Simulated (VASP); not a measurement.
**Geometry relaxation of GaSi₂P (part 2 of 6)**

GaSi₂P (interface cell, 16 atoms in the cell); Kohn-Sham DFT of a periodic cell, LDA, VASP PAW LDA potentials, recommended, no spin polarisation (VASP 6.6.1); cutoff 220 eV, 3×2×1 k-mesh, Gaussian smearing of 0.05 eV. 

Geometry of the input (Å; fractional positions):
```
3.8521  0.0000  0.0000
0.0000  5.4477  0.0000
0.0000  0.0000  15.4083
Ga 0.0000  0.0000  0.0000
Ga 0.5000  0.5000  0.1252
Ga 0.0000  0.0000  0.2504
Ga 0.5000  0.5000  0.3756
P  0.0000  0.2500  0.1252
P  0.5000  0.7500  0.0000
P  0.0000  0.2500  0.3756
P  0.5000  0.7500  0.2504
Si 0.0000  0.0000  0.5008
Si 0.5000  0.5000  0.6256
Si 0.0000  0.2500  0.6256
Si 0.5000  0.7500  0.5008
Si 0.0000  0.0000  0.7504
Si 0.5000  0.5000  0.8752
Si 0.0000  0.2500  0.8752
Si 0.5000  0.7500  0.7504
```

## OSZICAR, continued
```
RMM:   2    -0.876806250240E+02    0.29718E-05   -0.67864E-05   670   0.455E-02    0.102E-02
RMM:   3    -0.876806244070E+02    0.61707E-06   -0.26537E-05   596   0.243E-02    0.329E-03
RMM:   4    -0.876806246880E+02   -0.28099E-06   -0.70128E-06   421   0.134E-02
  18 F= -.87680625E+02 E0= -.87680625E+02  d E =-.448506E-02
       N       E                     dE             d eps       ncg     rms          rms(c)
DAV:   1    -0.876810709425E+02   -0.44654E-03   -0.32511E-02   688   0.662E-01    0.722E-02
RMM:   2    -0.876810432838E+02    0.27659E-04   -0.73223E-04   680   0.146E-01    0.344E-02
RMM:   3    -0.876810301276E+02    0.13156E-04   -0.24432E-04   684   0.721E-02    0.965E-03
RMM:   4    -0.876810321972E+02   -0.20695E-05   -0.56562E-05   653   0.331E-02    0.780E-03
RMM:   5    -0.876810329020E+02   -0.70481E-06   -0.10861E-05   490   0.156E-02    0.637E-03
RMM:   6    -0.876810326591E+02    0.24288E-06   -0.16209E-06   315   0.702E-03
  19 F= -.87681033E+02 E0= -.87681033E+02  d E =-.407971E-03
       N       E                     dE             d eps       ncg     rms          rms(c)
DAV:   1    -0.876813348139E+02   -0.30191E-03   -0.39570E-02   712   0.731E-01    0.797E-02
RMM:   2    -0.876812983242E+02    0.36490E-04   -0.88221E-04   676   0.161E-01    0.379E-02
RMM:   3    -0.876812827746E+02    0.15550E-04   -0.30757E-04   688   0.806E-02    0.107E-02
RMM:   4    -0.876812852924E+02   -0.25179E-05   -0.70559E-05   656   0.372E-02    0.864E-03
RMM:   5    -0.876812862617E+02   -0.96928E-06   -0.14330E-05   527   0.175E-02    0.701E-03
RMM:   6    -0.876812859612E+02    0.30048E-06   -0.21398E-06   321   0.789E-03
  20 F= -.87681286E+02 E0= -.87681286E+02  d E =-.661273E-03
       N       E                     dE             d eps       ncg     rms          rms(c)
DAV:   1    -0.876813613609E+02   -0.75099E-04   -0.15826E-01   696   0.146E+00    0.159E-01
RMM:   2    -0.876812223551E+02    0.13901E-03   -0.36218E-03   679   0.326E-01    0.755E-02
RMM:   3    -0.876811636223E+02    0.58733E-04   -0.12484E-03   684   0.162E-01    0.213E-02
RMM:   4    -0.876811738454E+02   -0.10223E-04   -0.28541E-04   685   0.744E-02    0.171E-02
RMM:   5    -0.876811779847E+02   -0.41393E-05   -0.58765E-05   718   0.319E-02    0.143E-02
RMM:   6    -0.876811772099E+02    0.77477E-06   -0.86725E-06   561   0.128E-02
  21 F= -.87681177E+02 E0= -.87681177E+02  d E =-.552522E-03
       N       E                     dE             d eps       ncg     rms          rms(c)
DAV:   1    -0.876814145805E+02   -0.23660E-03   -0.61338E-02   680   0.910E-01    0.984E-02
RMM:   2    -0.876813662316E+02    0.48349E-04   -0.13976E-03   688   0.200E-01    0.468E-02
RMM:   3    -0.876813370314E+02    0.29200E-04   -0.41932E-04   679   0.957E-02    0.134E-02
RMM:   4    -0.876813413609E+02   -0.43295E-05   -0.10944E-04   670   0.446E-02    0.106E-02
RMM:   5    -0.876813425663E+02   -0.12054E-05   -0.17491E-05   562   0.187E-02    0.881E-03
RMM:   6    -0.876813424283E+02    0.13795E-06   -0.31867E-06   352   0.932E-03
  22 F= -.87681342E+02 E0= -.87681342E+02  d E =-.717740E-03
       N       E                     dE             d eps       ncg     rms          rms(c)
DAV:   1    -0.876815496635E+02   -0.20710E-03   -0.17128E-02   664   0.459E-01    0.312E-02
RMM:   2    -0.876815611180E+02   -0.11455E-04   -0.25218E-04   661   0.793E-02    0.145E-02
RMM:   3    -0.876815645006E+02   -0.33826E-05   -0.92184E-05   704   0.410E-02    0.603E-03
RMM:   4    -0.876815648927E+02   -0.39208E-06   -0.13458E-05   535   0.186E-02    0.395E-03
RMM:   5    -0.876815649466E+02   -0.53868E-07   -0.33614E-06   360   0.904E-03
  23 F= -.87681565E+02 E0= -.87681565E+02  d E =-.222518E-03
       N       E                     dE             d eps       ncg     rms          rms(c)
DAV:   1    -0.876817449274E+02   -0.18003E-03   -0.81496E-02   664   0.100E+00    0.674E-02
RMM:   2    -0.876818096007E+02   -0.64673E-04   -0.12738E-03   663   0.178E-01    0.313E-02
RMM:   3    -0.876818261118E+02   -0.16511E-04   -0.43268E-04   715   0.906E-02    0.131E-02
RMM:   4    -0.876818291662E+02   -0.30545E-05   -0.73737E-05   670   0.395E-02    0.883E-03
RMM:   5    -0.876818295254E+02   -0.35922E-06   -0.16265E-05   564   0.181E-02    0.342E-03
RMM:   6    -0.876818294697E+02    0.55748E-07   -0.30883E-06   340   0.986E-03
  24 F= -.87681829E+02 E0= -.87681829E+02  d E =-.487041E-03
       N       E                     dE             d eps       ncg     rms          rms(c)
DAV:   1    -0.876818425293E+02   -0.13004E-04   -0.88163E-03   688   0.330E-01    0.220E-02
RMM:   2    -0.876818494419E+02   -0.69126E-05   -0.13286E-04   672   0.578E-02    0.102E-02
RMM:   3    -0.876818517500E+02   -0.23081E-05   -0.51722E-05   640   0.298E-02    0.442E-03
RMM:   4    -0.876818518854E+02   -0.13546E-06   -0.66469E-06   413   0.146E-02
  25 F= -.87681852E+02 E0= -.87681852E+02  d E =-.509457E-03
       N       E                     dE             d eps       ncg     rms          rms(c)
DAV:   1    -0.876819565096E+02   -0.10476E-03   -0.26012E-03   624   0.200E-01    0.263E-02
RMM:   2    -0.876819606113E+02   -0.41017E-05   -0.13654E-04   661   0.585E-02    0.109E-02
RMM:   3    -0.876819611820E+02   -0.57068E-06   -0.36045E-05   704   0.278E-02    0.476E-03
RMM:   4    -0.876819612155E+02   -0.33566E-07   -0.75047E-06   463   0.132E-02
  26 F= -.87681961E+02 E0= -.87681961E+02  d E =-.109330E-03
       N       E                     dE             d eps       ncg     rms          rms(c)
DAV:   1    -0.876820210542E+02   -0.59872E-04   -0.52062E-03   640   0.282E-01    0.373E-02
RMM:   2    -0.876820286138E+02   -0.75596E-05   -0.25771E-04   656   0.803E-02    0.155E-02
RMM:   3    -0.876820290785E+02   -0.46476E-06   -0.68388E-05   720   0.389E-02    0.681E-03
RMM:   4    -0.876820293512E+02   -0.27269E-06   -0.15082E-05   593   0.175E-02    0.396E-03
RMM:   5    -0.876820293118E+02    0.39452E-07   -0.21401E-06   330   0.821E-03
  27 F= -.87682029E+02 E0= -.87682029E+02  d E =-.177426E-03
```

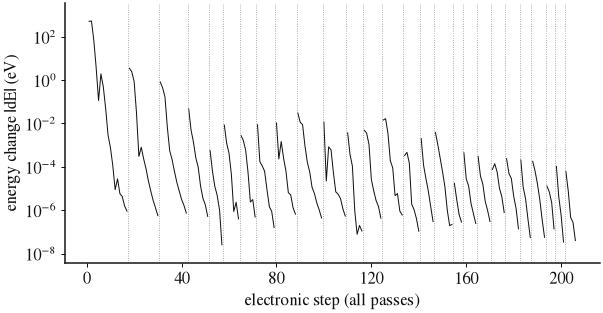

Figure 1. Convergence of the self-consistent field: energy change |dE| against the electronic step. Each stretch between dotted lines is the SCF of one geometry step of a relaxation. The 27 ionic steps take 4 to 17 electronic steps each. The density is held fixed in the first few steps, and dE rises again when its update begins.

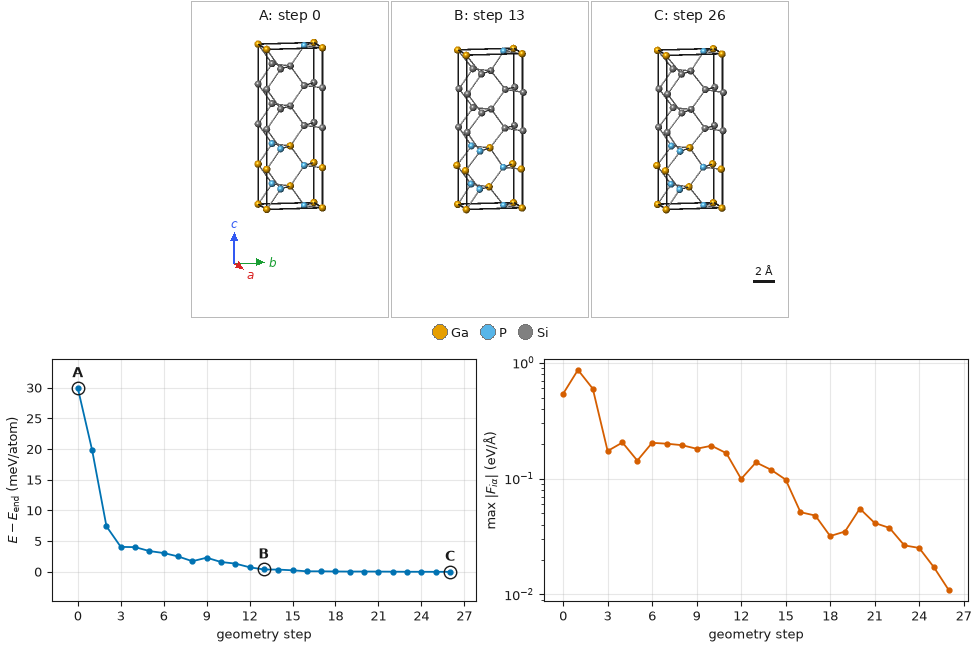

Figure 2. Frames of the relaxation (ball-and-stick view of the cell of the calculation, seen slightly off an axis) above the curves, on which the letters mark them (steps are counted from 0).

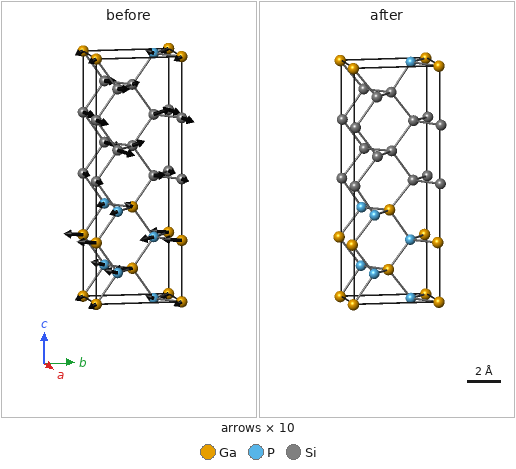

Figure 3. Before (left) and after (right) the relaxation, at one scale (ball-and-stick view of the cell of the calculation, seen slightly off an axis). The black arrows give the displacements (without the part carried along by the change of the cell), magnified 10 times. The largest moves relative to the cell, 0.13 Å, are those of Ga2 and Ga3. Largest moves by element: Ga 0.13 Å, Si 0.12 Å, P 0.09 Å. Cell: a stays at 3.852 Å, b stays at 5.448 Å, c 15.408 → 14.832 Å (−3.7 %). Volume −3.7 %. Among the contacts that change: P6–Si14 2.356 → 2.245 Å, Ga2–P8 2.361 → 2.314 Å, Ga1–P5 2.361 → 2.320 Å, Si10–Si12 2.356 → 2.320 Å. Among the angles that change: P5–Ga3–P7 109.6° → 104.8°, Ga1–Si15–Si13 109.4° → 104.8°, Si9–Si11–Si13 109.4° → 105.2°. After 26 geometry steps the energy has fallen by 29.9 meV per atom. The largest force component goes from 0.54 to 0.011 eV/Å. (Atoms are counted from 1 in the order of the input.)

## Parts of OUTCAR
```
PREC = Accurate
   ENCUT = 220
   EDIFF = 1E-6
   ISMEAR = 0
   LREAL = F
   LASPH = T
   NELM = 80
   ISIF = 3
   IBRION = 2
   NSW = 40
   EDIFFG = -0.02

 ion  position               nearest neighbor table
   1  0.000  0.000  0.000-  15 2.36   6 2.36   6 2.36   5 2.36
   2  0.500  0.500  0.125-   5 2.36   5 2.36   8 2.36   6 2.36
   3  0.000  0.000  0.250-   8 2.36   8 2.36   5 2.36   7 2.36
   4  0.500  0.500  0.376-   7 2.36   7 2.36  12 2.36   8 2.36
   5  0.000  0.250  0.125-   2 2.36   2 2.36   3 2.36   1 2.36
   6  0.500  0.750  0.000-  14 2.36   1 2.36   1 2.36   2 2.36
   7  0.000  0.250  0.376-   4 2.36   4 2.36   9 2.36   3 2.36
   8  0.500  0.750  0.250-   3 2.36   3 2.36   2 2.36   4 2.36
   9  0.000  0.000  0.501-  11 2.36  12 2.36  12 2.36   7 2.36
  10  0.500  0.500  0.626-  16 2.36  12 2.36  11 2.36  11 2.36
  11  0.000  0.250  0.626-  13 2.36   9 2.36  10 2.36  10 2.36
  12  0.500  0.750  0.501-  10 2.36   9 2.36   9 2.36   4 2.36
  13  0.000  0.000  0.750-  11 2.36  15 2.36  16 2.36  16 2.36
  14  0.500  0.500  0.875-   6 2.36  16 2.36  15 2.36  15 2.36
  15  0.000  0.250  0.875-   1 2.36  13 2.36  14 2.36  14 2.36
  16  0.500  0.750  0.750-  10 2.36  14 2.36  13 2.36  13 2.36

  LATTYP: Found a simple orthorhombic cell.
 ALAT       =     3.8520799298
 B/A-ratio  =     1.4142135624
 C/A-ratio  =     4.0000027918

  Lattice vectors:

 A1 = (   3.8520799298,   0.0000000000,   0.0000000000)
 A2 = (   0.0000000000,   5.4476636800,   0.0000000000)
 A3 = (   0.0000000000,   0.0000000000,  15.4083304734)

Analysis of symmetry for initial positions (statically):
=====================================================================
 Subroutine PRICEL returns:
 Original cell was already a primitive cell.

 Routine SETGRP: Setting up the symmetry group for a
 simple orthorhombic supercell.

 Subroutine GETGRP returns: Found  2 space group operations
 (whereof  2 operations were pure point group operations)
 out of a pool of  8 trial point group operations.

The static configuration has the point symmetry C_1h.

Analysis of symmetry for dynamics (positions and initial velocities):
=====================================================================
 Subroutine PRICEL returns:
 Original cell was already a primitive cell.

 Routine SETGRP: Setting up the symmetry group for a
 simple orthorhombic supercell.

 Subroutine GETGRP returns: Found  2 space group operations
 (whereof  2 operations were pure point group operations)
 out of a pool of  8 trial point group operations.

The dynamic configuration has the point symmetry C_1h.

 Subroutine INISYM returns: Found  2 space group operations
 (whereof  2 operations are pure point group operations),
 and found     1 'primitive' translations

----------------------------------------------------------------------------------------

                                     Primitive cell

  volume of cell :     323.3413

  direct lattice vectors                    reciprocal lattice vectors
     3.852079930  0.000000000  0.000000000     0.259600013  0.000000000  0.000000000
     0.000000000  5.447663680  0.000000000     0.000000000  0.183564930  0.000000000
     0.000000000  0.000000000 15.408330473     0.000000000  0.000000000  0.064899958

  length of vectors
     3.852079930  5.447663680 15.408330473     0.259600013  0.183564930  0.064899958

  position of ions in fractional coordinates (direct lattice)
     0.000000000  0.000000000  0.000000000
     0.500000000  0.500000000  0.125199968
     0.000000000  0.000000000  0.250399935
     0.500000000  0.500000000  0.375599903
     0.000000000  0.250000000  0.125199968
     0.500000000  0.750000000  0.000000000
     0.000000000  0.250000000  0.375599903
     0.500000000  0.750000000  0.250399935
     0.000000000  0.000000000  0.500799871
     0.500000000  0.500000000  0.625599903
     0.000000000  0.250000000  0.625599903
     0.500000000  0.750000000  0.500799871
     0.000000000  0.000000000  0.750399935
     0.500000000  0.500000000  0.875199968
     0.000000000  0.250000000  0.875199968
     0.500000000  0.750000000  0.750399935

  ion indices of the primitive-cell ions
   primitive index   ion index
                 1           1
                 2           2
                 3           3
                 4           4
                 5           5
                 6           6
                 7           7
                 8           8
                 9           9
                10          10
                11          11
                12          12
                13          13
                14          14
                15          15
                16          16

----------------------------------------------------------------------------------------

 KPOINTS: regular mesh

Automatic generation of k-mesh.
 Grid dimensions read from file:
 generate k-points for:    3    2    1

 Generating k-lattice:

  Cartesian coordinates                     Fractional coordinates (reciprocal lattice)
     0.086533338  0.000000000  0.000000000     0.333333333  0.000000000  0.000000000
     0.000000000  0.091782465  0.000000000     0.000000000  0.500000000  0.000000000
     0.000000000  0.000000000  0.064899958     0.000000000  0.000000000  1.000000000

  Length of vectors
     0.086533338  0.091782465  0.064899958

  Shift w.r.t. Gamma in fractional coordinates (k-lattice)
     0.000000000  0.000000000  0.000000000

 Subroutine IBZKPT returns following result:
 ===========================================

 Found      4 irreducible k-points:

 Following reciprocal coordinates:
            Coordinates               Weight
  0.000000  0.000000  0.000000      1.000000
  0.333333  0.000000  0.000000      2.000000
  0.000000  0.500000  0.000000      1.000000
  0.333333  0.500000  0.000000      2.000000
   k-points           NKPTS =      4   k-points in BZ     NKDIM =      4   number of bands    NBANDS=     64
   number of dos      NEDOS =    301   number of ions     NIONS =     16
   total plane-waves  NPLWV =  44800
   dimension x,y,z NGX =    20 NGY =   28 NGZ =   80
   dimension x,y,z NGXF=    40 NGYF=   56 NGZF=  160
   ions per type =               4   4   8
   NGX,Y,Z   is equivalent  to a cutoff of   8.63,  8.54,  8.63 a.u.
   NGXF,Y,Z  is equivalent  to a cutoff of  17.26, 17.09, 17.26 a.u.
 SYSTEM =  unknown system
   PREC   = accura    normal or accurate (medium, high low for compatibility)
   ISTART =      0    job   : 0-new  1-cont  2-samecut
   ICHARG =      2    charge: 1-file 2-atom 10-const
   ISPIN  =      1    spin polarized calculation?
   LNONCOLLINEAR =      F non collinear calculations
   LSORBIT =      F    spin-orbit coupling
   LASPH  =      T    aspherical Exc in radial PAW
   ENCUT  =  220.0 eV  16.17 Ry    4.02 a.u.   4.66  6.59 18.63*2*pi/ulx,y,z
   NELM   =     80;   NELMIN=  2; NELMDL= -5     # of ELM steps
   EDIFF  = 0.1E-05   stopping-criterion for ELM
   LREAL  =      F    real-space projection
   EDIFFG = -.2E-01   stopping-criterion for IOM
   NSW    =     40    number of steps for IOM
   IBRION =      2    ionic relax: 0-MD 1-quasi-New 2-CG
   NFREE  =      1    steps in history (QN), initial steepest desc. (CG)
   ISIF   =      3    stress and relaxation
   ISYM   =      2    0-nonsym 1-usesym 2-fastsym
   POTIM  = 0.5000    time-step for ionic-motion
   TEBEG  =    0.0;   TEEND  =   0.0 temperature during run
   PSTRESS=    0.0 pullay stress
   NELECT =     104.0000    total number of electrons
   NUPDOWN=      -1.0000    fix difference up-down
   EMIN   =  10.00;   EMAX   =-10.00  energy-range for DOS
   EFERMI =   0.00;   METHOD = LEGACY
   ISMEAR =     0;   SIGMA  =   0.05  broadening in eV -4-tet -1-fermi 0-gaus
   EFERMI_NEDOS =   21; number of points for ismear=-14 and -15
   IALGO  =     68    algorithm
   IMIX   =      4    mixing-type and parameters
     AMIX     =   0.40;   BMIX     =  1.00
     AMIX_MAG =   1.60;   BMIX_MAG =  1.00
  volume/ion in A,a.u.               =      20.21       136.38
  Fermi-wavevector in a.u.,A,eV,Ry     =   1.121671  2.119651 17.118118  1.258146
  Thomas-Fermi vector in A             =   2.258326
   LORBIT       =      0    0 simple, 1 ext, 2 COOP (PROOUT), +10 PAW based schemes
   GGA     = CA    functional components
   LHFCALC =     F    Hartree Fock is set to
   AEXX    =    0.0000 exact exchange contribution
   IVDW    =     0    specifies the selected vdW correction
   LEPSILON=     F    determine dielectric tensor
   LRPA    =     F    only Hartree local field effects (RPA)
 conjugate gradient relaxation of ions
 non-spin polarized calculation
 RMM-DIIS sequential band-by-band and
 Gauss-broadening in eV      SIGMA  =   0.05
  energy-cutoff  :      220.00
  volume of cell :      323.34
 maximum number of plane-waves:      2414
 NGX is ok and might be reduce to    18
   NGX =  9   NGY = 13   NGZ = 37

--------------------------------------- Ionic step        1  -------------------------------------------

 number of electron     103.9999619 magnetization

 Free energy of the ion-electron system (eV)
  ---------------------------------------------------
  ext. energy  EPLUGINS =         0.00000000
  ---------------------------------------------------
  free energy    TOTEN  =       -87.20332576 eV

  energy without entropy =      -87.20332576  energy(sigma->0) =      -87.20332576

------------------------ aborting loop because EDIFF is reached ----------------------------------------
```

(Continued in part 3 of 6.)

Timing: the LDA cell relaxation behind this (16 atoms in its input) needed 61 s (wall time) on 8 MPI ranks of Intel Xeon Platinum 8559C (Emerald Rapids). Command: `mpirun -np 8 vasp_std > vasp.out`. The host was shared, so the time is rough.

Refining the calculation:

There is a fault in the input of the VASP run above. ENCUT = 220 eV lies below the default cutoff (ENMAX) of the Ga_d potential. An incomplete basis shows most in the stress, where it acts as a false pressure (Pulay stress), and so also in a relaxed cell. The usual choice for stresses is about 1.3 times the largest ENMAX.

So the calculation was run again with this line in the INCAR, all else as before:

```
ENCUT = 380
```

|  | first run | second run |
| --- | --- | --- |
| relaxed volume per atom (Å³) | 19.45 | 19.99 |
| relaxed length of the third cell vector (Å) | 14.832 | 15.244 |
| gap on the k mesh (eV) | 0.38 | 0.71 |

With the change the gap rises by 0.33 eV and the relaxed volume per atom grows by 0.54 Å³ (2.8 %). As far as this setting goes, the second run's values are the better ones. The other settings and the input cell are as before, and weren't tested. Both runs hold part of the cell fixed (LATTICE_CONSTRAINTS).

Both runs used VASP 6.6.1, the later one in a build with local bug fixes that don't change this comparison. The second took 20 min on one core of an Intel Xeon Platinum 8375C, on a shared host.
